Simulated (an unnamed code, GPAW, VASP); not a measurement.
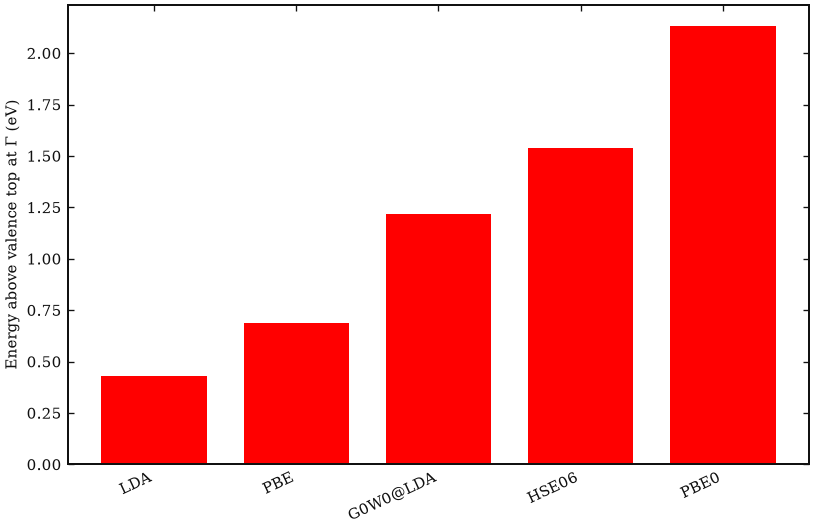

Lowest conduction level at Γ, counted from the valence-band top at Γ, by several methods on one cell of wurtzite CdTe, space group P6_3mc, 4 atoms in the cell; a = 4.633 Å, c = 7.602 Å (hexagonal axes). All runs are without spin-orbit coupling and carry no moments.

| method | program | Γ (eV) |
| --- | --- | --- |
| LDA | unnamed-code LAPW | 0.43 |
| PBE | unnamed-code LAPW | 0.69 |
| G0W0@LDA | VASP | 1.22 |
| HSE06 | unnamed code | 1.54 |
| PBE0 | unnamed code | 2.13 |

### What does G0W0@PBE give? It was run as: PBE, GPAW PAW data sets (gpaw-data 1.2.1), 4×4×2 k mesh, 450 eV cutoff, Fermi-Dirac smearing of 0.001 eV (GPAW), G0W0 with response cutoff 100 eV, frequency model plasmon pole and response bands 320, extrapolated in the response cutoff.

It starts from PBE, whose row gives 0.69 eV at Γ in another program. G0W0@PBE gives 1.45 eV at Γ, which is +0.76 eV from PBE at Γ.

### How do the methods rank at Γ?

From low to high: LDA 0.43, PBE 0.69, G0W0@LDA 1.22, G0W0@PBE 1.45, HSE06 1.54, PBE0 2.13 eV. Too close to rank are G0W0@PBE against HSE06 (different programs, potentials, meshes and cutoffs).

Settings. LDA: all-electron LAPW, 7×7×4 k mesh, Fermi-Dirac smearing of 0.05 eV (unnamed code). PBE: all-electron LAPW, 7×7×4 k mesh, Fermi-Dirac smearing of 0.05 eV (unnamed code). G0W0@LDA: LDA, VASP PAW LDA potentials, release 64 (Te_GW, Cd_GW), 4×4×2 k mesh, 500 eV cutoff, Gaussian smearing of 0.01 eV (VASP 6.6.1), G0W0 with GW iterations 1, cutoff of the response function 120 eV, frequency points 50 and empty bands 420. HSE06: unnamed-code PAW, 6×6×4 k mesh, 420 eV cutoff, Fermi-Dirac smearing of 0.05 eV (unnamed code). PBE0: unnamed-code PAW, 6×6×4 k mesh, 420 eV cutoff, Fermi-Dirac smearing of 0.05 eV (unnamed code).

These are six of the 12 methods that were run on this cell. The runs come from different programs and meshes, which adds differences of its own. Spin-orbit coupling is left out, which matters for Te. The usual form of CdTe is zincblende. LDA, GGA and most meta-GGA functionals understate gaps. HSE06 and PBE0: the PAW data sets were made with another functional. G0W0@LDA: screening cutoff and mesh are small and nothing is extrapolated, so the quasiparticle values aren't converged. G0W0@PBE: the k mesh is coarse. G0W0@PBE: the quasiparticle gap is taken among the few k points that were corrected. G0W0@PBE: the long-wavelength limit can be off by several per cent where d states take part. The GW runs differ in bands or cutoffs. The GW values that aren't extrapolated fall short of the basis limit.

Wall time of the runs with 4 atoms in the input: LDA single point in the unnamed code, 33 s on 2 threads; PBE band structure in the unnamed code, 50 s on 2 threads; PBE0 band structure in the unnamed code, 2.3 min on one NVIDIA H100 GPU, with 2 threads; HSE06 band structure in the unnamed code, 2.4 min on one NVIDIA H100 GPU, with 2 threads. The times give a sense of scale, and aren't a controlled comparison. The hosts were shared, and the unnamed code was a development build.

Follow-up:

There is a warning in the output of the VASP run above:

```
Automatic setting of frequency mesh for GW failed. Frequency mesh
properly not suitable for determining QP energies. Consider
increasing number of kpoints.
```

The frequency grid, with NOMEGA = 50 and OMEGAMAX left to VASP, is too coarse for a Kohn–Sham gap of 0.46 eV. The warning speaks of k-points, but it appears when OMEGAMAX/NOMEGA is more than about half the Kohn–Sham gap, and a denser frequency grid ends it on the same k mesh.

So the calculation was run again with these lines in the INCAR, and nothing else changed:

```
NOMEGA = 144
OMEGAMAX = 30
```

The warning no longer appears. A third run, with NOMEGA = 240, tests whether that is enough.

|  | first run | second run | third run |
| --- | --- | --- | --- |
| quasiparticle gap (eV) | 1.22 | 1.22 | 1.19 |

Here the coarse grid did little harm: the three gaps lie within 0.03 eV. That could only be known by checking. The k mesh, the bands and the response cutoff are unchanged, so this says nothing about their convergence.

All runs used VASP 6.6.1, the later ones in a build with local bug fixes that don't change this comparison.

Launch commands:

- unnamed code (one of its runs): `dft run input.yaml --threads 2 --pin off --max-ram 6144MiB --backend cpu --events-out ev --progress --plain --runs-dir out`
- VASP: `mpirun -np 4 vasp_std > vasp.out`
- GPAW (from a Python script): `OMP_NUM_THREADS=1 python run.py`
